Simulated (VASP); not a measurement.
## Single-point calculation, with input and output: C

System: C (P6₃/mmc, 4 atoms in the cell).
Method: Kohn-Sham DFT of a periodic cell, PBE with D3(BJ), VASP PAW PBE potentials, recommended, no spin polarisation (VASP 6.6.1).

The structure derives from an entry of the Crystallography Open Database.

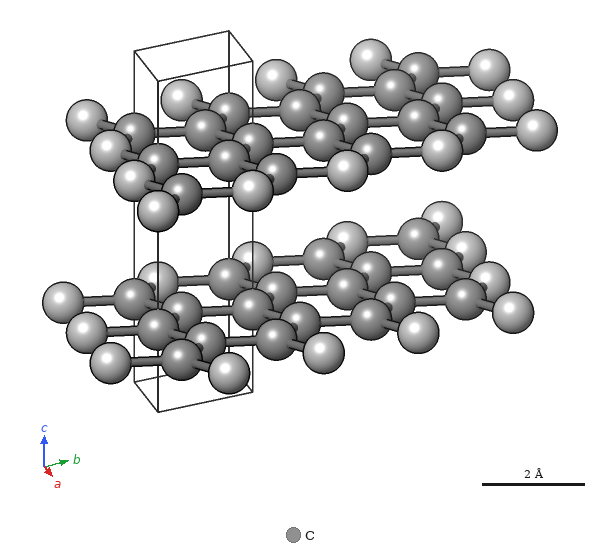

*The structure (ball-and-stick view of the cell of the calculation, repeated 2 × 3 × 1, seen slightly off an axis; neighbours outside the cell are drawn fainter).*

Results in brief

| quantity | value |
| --- | --- |
| outcome | converged |
| space group (tolerance 0.01 Å) | P6₃/mmc (194) |
| electrons treated | 16 |
| free energy | −37.6319 eV |
| dispersion energy | −0.6273 eV |
| Fermi energy | 4.804 eV |
| gap on the k-point mesh | none (metallic) |
| pressure | −12.80 GPa |
| largest force (length of the vector) | under 0.001 eV/Å |
| hardware | 1 thread of Intel Xeon (Granite Rapids), 64 GiB of memory available, shared host |
| wall time | 8 s |
| peak memory | 0.13 GiB |

INCAR
```
SYSTEM = C
  ALGO = Fast
  EDIFF = 1E-7
  ENCUT = 300
  GGA = PE
  ISIF = 2
  ISMEAR = 0
  IVDW = 12
  LASPH = .TRUE.
  LCHARG = .FALSE.
  LREAL = .FALSE.
  LWAVE = .FALSE.
  NELM = 80
  PREC = Accurate
  SIGMA = 0.02
```

KPOINTS
```
k-points
0
G
  12 12 4
  0 0 0
```

POSCAR
```
C
1.0
    2.4560000000      0.0000000000      0.0000000000
   -1.2280000000      2.1269583900      0.0000000000
    0.0000000000      0.0000000000      6.6960000000
C
4
Direct
    0.0000000000      0.0000000000      0.7500000000
    0.0000000000      0.0000000000      0.2500000000
    0.3333333300      0.6666666700      0.7500000000
    0.6666666700      0.3333333300      0.2500000000
```

Launched with:
```bash
mpirun -np 1 vasp_std > vasp.out
```

OSZICAR
```
N       E                     dE             d eps       ncg     rms          rms(c)
DAV:   1     0.211621909486E+02    0.21162E+02   -0.62271E+03  1416   0.798E+02
DAV:   2    -0.370298406704E+02   -0.58192E+02   -0.52749E+02  1884   0.187E+02
DAV:   3    -0.392015457060E+02   -0.21717E+01   -0.21555E+01  1712   0.358E+01
DAV:   4    -0.392242162917E+02   -0.22671E-01   -0.22649E-01  1708   0.404E+00
DAV:   5    -0.392246818383E+02   -0.46555E-03   -0.46465E-03  1696   0.560E-01    0.848E+00
RMM:   6    -0.375457515831E+02    0.16789E+01   -0.14405E+00  1410   0.836E+00    0.488E+00
RMM:   7    -0.369923660792E+02    0.55339E+00   -0.25758E+00  1508   0.115E+01    0.118E+00
RMM:   8    -0.370194701541E+02   -0.27104E-01   -0.22323E-01  1487   0.354E+00    0.728E-01
RMM:   9    -0.370033385654E+02    0.16132E-01   -0.52918E-02  1608   0.179E+00    0.785E-02
RMM:  10    -0.370042837241E+02   -0.94516E-03   -0.89277E-03  1688   0.818E-01    0.919E-02
RMM:  11    -0.370046372328E+02   -0.35351E-03   -0.45336E-03  1639   0.524E-01    0.178E-01
RMM:  12    -0.370047005592E+02   -0.63326E-04   -0.81363E-04  1722   0.248E-01    0.155E-01
RMM:  13    -0.370046694766E+02    0.31083E-04   -0.12733E-04  1721   0.929E-02    0.137E-01
RMM:  14    -0.370046655380E+02    0.39386E-05   -0.27274E-05  1733   0.414E-02    0.136E-01
RMM:  15    -0.370046528520E+02    0.12686E-04   -0.66007E-06  1676   0.195E-02    0.129E-01
RMM:  16    -0.370045687470E+02    0.84105E-04   -0.89329E-05  1967   0.642E-02    0.682E-02
RMM:  17    -0.370045501454E+02    0.18602E-04   -0.21698E-05  1652   0.357E-02    0.412E-02
RMM:  18    -0.370045469548E+02    0.31906E-05   -0.49561E-06  1661   0.180E-02    0.318E-02
RMM:  19    -0.370045451279E+02    0.18268E-05   -0.12463E-06  1653   0.885E-03    0.256E-02
RMM:  20    -0.370045424695E+02    0.26584E-05   -0.63889E-06  1801   0.179E-02    0.107E-02
RMM:  21    -0.370045429679E+02   -0.49840E-06   -0.27875E-06  1640   0.129E-02    0.155E-03
RMM:  22    -0.370045434742E+02   -0.50625E-06   -0.47876E-07  1441   0.575E-03    0.966E-04
RMM:  23    -0.370045436226E+02   -0.14844E-06   -0.52842E-08  1019   0.187E-03    0.125E-03
RMM:  24    -0.370045436687E+02   -0.46059E-07   -0.12210E-08   874   0.885E-04
   1 F= -.37631867E+02 E0= -.37631726E+02  d E =-.281712E-03
```

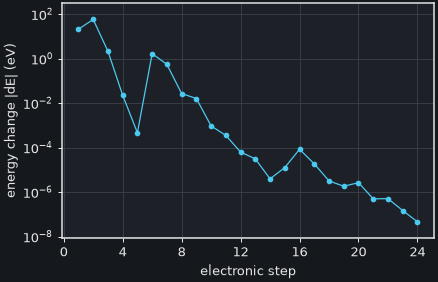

*Convergence of the self-consistent field: energy change |dE| against the electronic step.*

It takes 24 electronic steps. The density is held fixed in the first few steps, and dE rises again when its update begins.

Parts of OUTCAR
```
SYSTEM = C
   EDIFF = 1E-7
   ENCUT = 300
   GGA = PE
   ISIF = 2
   ISMEAR = 0
   IVDW = 12
   LASPH = .TRUE.
   LREAL = .FALSE.
   NELM = 80
   PREC = Accurate
 IVDW          = 12
 VDW_S6        =  1.00000000  s6, scaling of the dipole-dipole dispersion
 VDW_S8        =  0.78750002  s8, scaling of the dipole-quadrupole dispersion
 VDW_A1        =  0.42890000  a1, scaling of the critical radii
 VDW_A2        =  4.44070005  a2, offset of the critical radii
 VDW_RADIUS    = 50.20216178  two-body interaction cutoff (in Angstroms)
 VDW_CNRADIUS  = 21.16708996  CN, coordination number cutoff (in Angstroms)

 ion  position               nearest neighbor table
   1  0.000  0.000  0.750-   3 1.42   3 1.42   3 1.42
   2  0.000  0.000  0.250-   4 1.42   4 1.42   4 1.42
   3  0.333  0.667  0.750-   1 1.42   1 1.42   1 1.42
   4  0.667  0.333  0.250-   2 1.42   2 1.42   2 1.42

  LATTYP: Found a hexagonal cell.
 ALAT       =     2.4560000000
 C/A-ratio  =     2.7263843648

  Lattice vectors:

 A1 = (   2.4560000000,   0.0000000000,   0.0000000000)
 A2 = (  -1.2280000000,   2.1269583900,   0.0000000000)
 A3 = (   0.0000000000,   0.0000000000,   6.6960000000)

Analysis of symmetry for initial positions (statically):
=====================================================================
 Subroutine PRICEL returns:
 Original cell was already a primitive cell.

 Routine SETGRP: Setting up the symmetry group for a
 hexagonal supercell.

 Subroutine GETGRP returns: Found 24 space group operations
 (whereof 12 operations were pure point group operations)
 out of a pool of 24 trial point group operations.

The static configuration has the point symmetry D_3d.
 The point group associated with its full space group is D_6h.

Analysis of symmetry for dynamics (positions and initial velocities):
=====================================================================
 Subroutine PRICEL returns:
 Original cell was already a primitive cell.

 Routine SETGRP: Setting up the symmetry group for a
 hexagonal supercell.

 Subroutine GETGRP returns: Found 24 space group operations
 (whereof 12 operations were pure point group operations)
 out of a pool of 24 trial point group operations.

The dynamic configuration has the point symmetry D_3d.
 The point group associated with its full space group is D_6h.

 Subroutine INISYM returns: Found 24 space group operations
 (whereof 12 operations are pure point group operations),
 and found     1 'primitive' translations

----------------------------------------------------------------------------------------

                                     Primitive cell

  volume of cell :      34.9786

  direct lattice vectors                    reciprocal lattice vectors
     2.456000000  0.000000000  0.000000000     0.407166124  0.235077471  0.000000000
    -1.228000000  2.126958390  0.000000000     0.000000000  0.470154943  0.000000000
     0.000000000  0.000000000  6.696000000     0.000000000  0.000000000  0.149342891

  length of vectors
     2.456000000  2.455999999  6.696000000     0.470154942  0.470154943  0.149342891

  position of ions in fractional coordinates (direct lattice)
     0.000000000  0.000000000  0.750000000
     0.000000000  0.000000000  0.250000000
     0.333333330  0.666666670  0.750000000
     0.666666670  0.333333330  0.250000000

  ion indices of the primitive-cell ions
   primitive index   ion index
                 1           1
                 2           2
                 3           3
                 4           4

----------------------------------------------------------------------------------------

 KPOINTS: k-points

Automatic generation of k-mesh.
 Grid dimensions read from file:
 generate k-points for:   12   12    4

 Generating k-lattice:

  Cartesian coordinates                     Fractional coordinates (reciprocal lattice)
     0.033930510  0.019589789  0.000000000     0.083333333  0.000000000  0.000000000
     0.000000000  0.039179579  0.000000000     0.000000000  0.083333333  0.000000000
     0.000000000  0.000000000  0.037335723     0.000000000  0.000000000  0.250000000

  Length of vectors
     0.039179579  0.039179579  0.037335723

  Shift w.r.t. Gamma in fractional coordinates (k-lattice)
     0.000000000  0.000000000  0.000000000

 Subroutine IBZKPT returns following result:
 ===========================================

 Found     57 irreducible k-points:

 Following reciprocal coordinates:
            Coordinates               Weight
  0.000000  0.000000  0.000000      1.000000
  0.083333  0.000000  0.000000      6.000000
  0.166667 -0.000000  0.000000      6.000000
  0.250000  0.000000  0.000000      6.000000
  0.333333 -0.000000  0.000000      6.000000
  0.416667 -0.000000  0.000000      6.000000
  0.500000  0.000000  0.000000      3.000000
  0.083333  0.083333  0.000000      6.000000
  0.166667  0.083333  0.000000     12.000000
  0.250000  0.083333  0.000000     12.000000
  0.333333  0.083333  0.000000     12.000000
  0.416667  0.083333  0.000000     12.000000
  0.166667  0.166667  0.000000      6.000000
  0.250000  0.166667  0.000000     12.000000
  0.333333  0.166667  0.000000     12.000000
  0.416667  0.166667  0.000000      6.000000
  0.250000  0.250000  0.000000      6.000000
  0.333333  0.250000  0.000000     12.000000
  0.333333  0.333333  0.000000      2.000000
  0.000000  0.000000  0.250000      2.000000
  0.083333  0.000000  0.250000     12.000000
  0.166667 -0.000000  0.250000     12.000000
  0.250000  0.000000  0.250000     12.000000
  0.333333 -0.000000  0.250000     12.000000
 [... further k-points ...]
   k-points           NKPTS =     57   k-points in BZ     NKDIM =     57   number of bands    NBANDS=     12
   number of dos      NEDOS =    301   number of ions     NIONS =      4
   total plane-waves  NPLWV =   7840
   dimension x,y,z NGX =    14 NGY =   14 NGZ =   40
   dimension x,y,z NGXF=    28 NGYF=   28 NGZF=   80
   ions per type =               4
   NGX,Y,Z   is equivalent  to a cutoff of   9.48,  9.48,  9.93 a.u.
   NGXF,Y,Z  is equivalent  to a cutoff of  18.95, 18.95, 19.86 a.u.
 SYSTEM =  C
   PREC   = accura    normal or accurate (medium, high low for compatibility)
   ISTART =      0    job   : 0-new  1-cont  2-samecut
   ICHARG =      2    charge: 1-file 2-atom 10-const
   ISPIN  =      1    spin polarized calculation?
   LNONCOLLINEAR =      F non collinear calculations
   LSORBIT =      F    spin-orbit coupling
   LASPH  =      T    aspherical Exc in radial PAW
   ENCUT  =  300.0 eV  22.05 Ry    4.70 a.u.   3.47  3.47  9.46*2*pi/ulx,y,z
   NELM   =     80;   NELMIN=  2; NELMDL= -5     # of ELM steps
   EDIFF  = 0.1E-06   stopping-criterion for ELM
   LREAL  =      F    real-space projection
   EDIFFG = 0.1E-05   stopping-criterion for IOM
   NSW    =      0    number of steps for IOM
   IBRION =     -1    ionic relax: 0-MD 1-quasi-New 2-CG
   NFREE  =      0    steps in history (QN), initial steepest desc. (CG)
   ISIF   =      2    stress and relaxation
   ISYM   =      2    0-nonsym 1-usesym 2-fastsym
   POTIM  = 0.5000    time-step for ionic-motion
   TEBEG  =    0.0;   TEEND  =   0.0 temperature during run
   PSTRESS=    0.0 pullay stress
   NELECT =      16.0000    total number of electrons
   NUPDOWN=      -1.0000    fix difference up-down
   EMIN   =  10.00;   EMAX   =-10.00  energy-range for DOS
   EFERMI =   0.00;   METHOD = LEGACY
   ISMEAR =     0;   SIGMA  =   0.02  broadening in eV -4-tet -1-fermi 0-gaus
   EFERMI_NEDOS =   21; number of points for ismear=-14 and -15
   IALGO  =     68    algorithm
   IMIX   =      4    mixing-type and parameters
     AMIX     =   0.40;   BMIX     =  1.00
     AMIX_MAG =   1.60;   BMIX_MAG =  1.00
  volume/ion in A,a.u.               =       8.74        59.01
  Fermi-wavevector in a.u.,A,eV,Ry     =   1.261384  2.383670 21.648079  1.591089
  Thomas-Fermi vector in A             =   2.394846
   LORBIT       =      0    0 simple, 1 ext, 2 COOP (PROOUT), +10 PAW based schemes
   GGA     = PE    functional components
   LHFCALC =     F    Hartree Fock is set to
   AEXX    =    0.0000 exact exchange contribution
   IVDW    =    12    specifies the selected vdW correction
   LEPSILON=     F    determine dielectric tensor
   LRPA    =     F    only Hartree local field effects (RPA)
 non-spin polarized calculation
 RMM-DIIS sequential band-by-band and
 Gauss-broadening in eV      SIGMA  =   0.02
  energy-cutoff  :      300.00
  volume of cell :       34.98
 maximum number of plane-waves:       426
 NGX is ok and might be reduce to    14
   NGX =  7   NGY =  7   NGZ = 19

 number of electron      16.0000007 magnetization

 Free energy of the ion-electron system (eV)
  ---------------------------------------------------
  ext. energy  EPLUGINS =         0.00000000
  ---------------------------------------------------
  free energy    TOTEN  =       -37.00454367 eV

  energy without entropy =      -37.00426196  energy(sigma->0) =      -37.00440281

 E-fermi :   4.8040     XC(G=0): -10.3677

 val. band max:        4.8039397432   @ k =   0.3333   0.3333   0.5000
 cond. band min:       4.8051920963   @ k =   0.3333   0.3333   0.2500
 fundamental gap:      0.0012523531
 Fermi energy:         4.8039904328

 k-point     1 :       0.0000    0.0000    0.0000
  band No.  band energies     occupation
      1     -15.0396      2.00000
      2     -14.7387      2.00000
      3      -3.8378      2.00000
      4      -1.8050      2.00000
      5       1.7267      2.00000
      6       1.7267      2.00000
      7       1.7762      2.00000
      8       1.7762      2.00000
      9       9.0288      0.00000
     10      13.3569      0.00000
     11      13.3838      0.00000
     12      13.3958      0.00000

 k-point     2 :       0.0833    0.0000    0.0000
  band No.  band energies     occupation
      1     -14.8726      2.00000
      2     -14.5761      2.00000
      3      -3.6337      2.00000
      4      -1.6130      2.00000
      5       1.0739      2.00000
      6       1.1572      2.00000
      7       1.3807      2.00000
      8       1.4590      2.00000
      9       9.2312      0.00000
     10      13.3675      0.00000
     11      13.4606      0.00000
     12      14.0127      0.00000

 k-point     3 :       0.1667   -0.0000    0.0000
  band No.  band energies     occupation
      1     -14.3756      2.00000
      2     -14.0871      2.00000
      3      -3.0289      2.00000
      4      -1.0723      2.00000
      5      -0.5920      2.00000
      6      -0.5371      2.00000
      7       0.5725      2.00000
      8       0.6434      2.00000
      9       9.8378      0.00000
     10      13.1956      0.00000
     11      13.3740      0.00000
     12      14.2335      0.00000

 k-point     4 :       0.2500    0.0000    0.0000
  band No.  band energies     occupation
      1     -13.5502      2.00000
      2     -13.2763      2.00000
      3      -2.7305      2.00000
      4      -2.6434      2.00000
      5      -2.0377      2.00000
      6      -0.3207      2.00000
      7      -0.2491      2.00000
      8      -0.1651      2.00000
      9      10.8488      0.00000
     10      11.8900      0.00000
     11      12.5713      0.00000
     12      12.8226      0.00000

 k-point     5 :       0.3333   -0.0000    0.0000
  band No.  band energies     occupation
      1     -12.4122      2.00000
      2     -12.1573      2.00000
      3      -4.9666      2.00000
      4      -4.8387      2.00000
      5      -1.0582      2.00000
      6      -0.9802      2.00000
      7      -0.6758      2.00000
      8       1.0299      2.00000
      9       9.3892      0.00000
     10      10.3575      0.00000
     11      12.4201      0.00000
     12      12.7703      0.00000

 [... the levels of 18 k-points are left out ...]

 k-point    24 :       0.3333   -0.0000    0.2500
  band No.  band energies     occupation
      1     -12.3768      2.00000
      2     -12.1958      2.00000
      3      -4.9625      2.00000
      4      -4.8585      2.00000
      5      -1.0478      2.00000
      6      -0.9890      2.00000
      7      -0.4684      2.00000
      8       0.7443      2.00000
      9       9.5031      0.00000
     10      10.1733      0.00000
     11      12.4552      0.00000
     12      12.6218      0.00000

 [... further k-points ...]

------------------------ aborting loop because EDIFF is reached ----------------------------------------

 Edisp (eV)   -0.62732

 E8    (eV) :    -0.1778

  FORCE on cell =-STRESS in cart. coord.  units (eV):
  Direction    XX          YY          ZZ          XY          YZ          ZX
  --------------------------------------------------------------------------------------
  -------------------------------------------------------------------------------------
  Total      -2.01781    -2.01781    -4.34658     0.00000     0.00000    -0.00000
  in kB     -92.42483   -92.42483  -199.09297     0.00000     0.00000    -0.00000
  external pressure =     -127.98 kB  Pullay stress =        0.00 kB

 VOLUME and BASIS-vectors are now :
 -----------------------------------------------------------------------------
  energy-cutoff  :      300.00
  volume of cell :       34.98
      direct lattice vectors                 reciprocal lattice vectors
     2.456000000  0.000000000  0.000000000     0.407166124  0.235077471  0.000000000
    -1.228000000  2.126958390  0.000000000     0.000000000  0.470154943  0.000000000
     0.000000000  0.000000000  6.696000000     0.000000000  0.000000000  0.149342891

 POSITION                                       TOTAL-FORCE (eV/Angst)
 -----------------------------------------------------------------------------------
      0.00000      0.00000      5.02200         0.000000      0.000000      0.000000
      0.00000      0.00000      1.67400        -0.000000      0.000000     -0.000000
     -0.00000      1.41797      5.02200         0.000000     -0.000000     -0.000000
      1.22800      0.70899      1.67400        -0.000000      0.000000      0.000000
 -----------------------------------------------------------------------------------
    total drift:                               -0.000000      0.000000      0.000000

  FREE ENERGIE OF THE ION-ELECTRON SYSTEM (eV)
  ---------------------------------------------------
  free  energy   TOTEN  =       -37.6318673350 eV

  energy  without entropy=      -37.6315856233  energy(sigma->0) =      -37.63172648
```

CONTCAR
```
C
   1.00000000000000
     2.4560000000000000    0.0000000000000000    0.0000000000000000
    -1.2280000000000000    2.1269583900000000    0.0000000000000000
     0.0000000000000000    0.0000000000000000    6.6959999999999997
  C
     4
Direct
     0.0000000000000000    0.0000000000000000    0.7500000000000000
     0.0000000000000000    0.0000000000000000    0.2500000000000000
     0.3333333300000021    0.6666666699999979    0.7500000000000000
     0.6666666699999979    0.3333333300000021    0.2500000000000000

  0.00000000E+00  0.00000000E+00  0.00000000E+00
  0.00000000E+00  0.00000000E+00  0.00000000E+00
  0.00000000E+00  0.00000000E+00  0.00000000E+00
  0.00000000E+00  0.00000000E+00  0.00000000E+00
```

In VASP's log, the TOTEN of an electronic step leaves out the dispersion correction, which the final TOTEN includes.

A second look at the settings:

A setting needs another look in the VASP run above. ENCUT = 300 eV lies below the default cutoff (ENMAX) of the C potential. An incomplete basis shows most in the stress, where it acts as a false pressure (Pulay stress), and so also in a relaxed cell. The usual choice for stresses is about 1.3 times the largest ENMAX.

So the calculation was run again with this line in the INCAR, all else as before:

```
ENCUT = 520
```

|  | first run | second run |
| --- | --- | --- |
| pressure (GPa) | -12.80 | 3.79 |

With the change the pressure rises by 16.59 GPa. As far as this setting goes, the second run's values are the better ones. The other settings and the input cell are as before, and weren't tested.

Both runs used VASP 6.6.1, the later one in a build with local bug fixes that don't change this comparison. The second took 16 s on one core of an Intel Xeon 6975P-C, on a shared host.
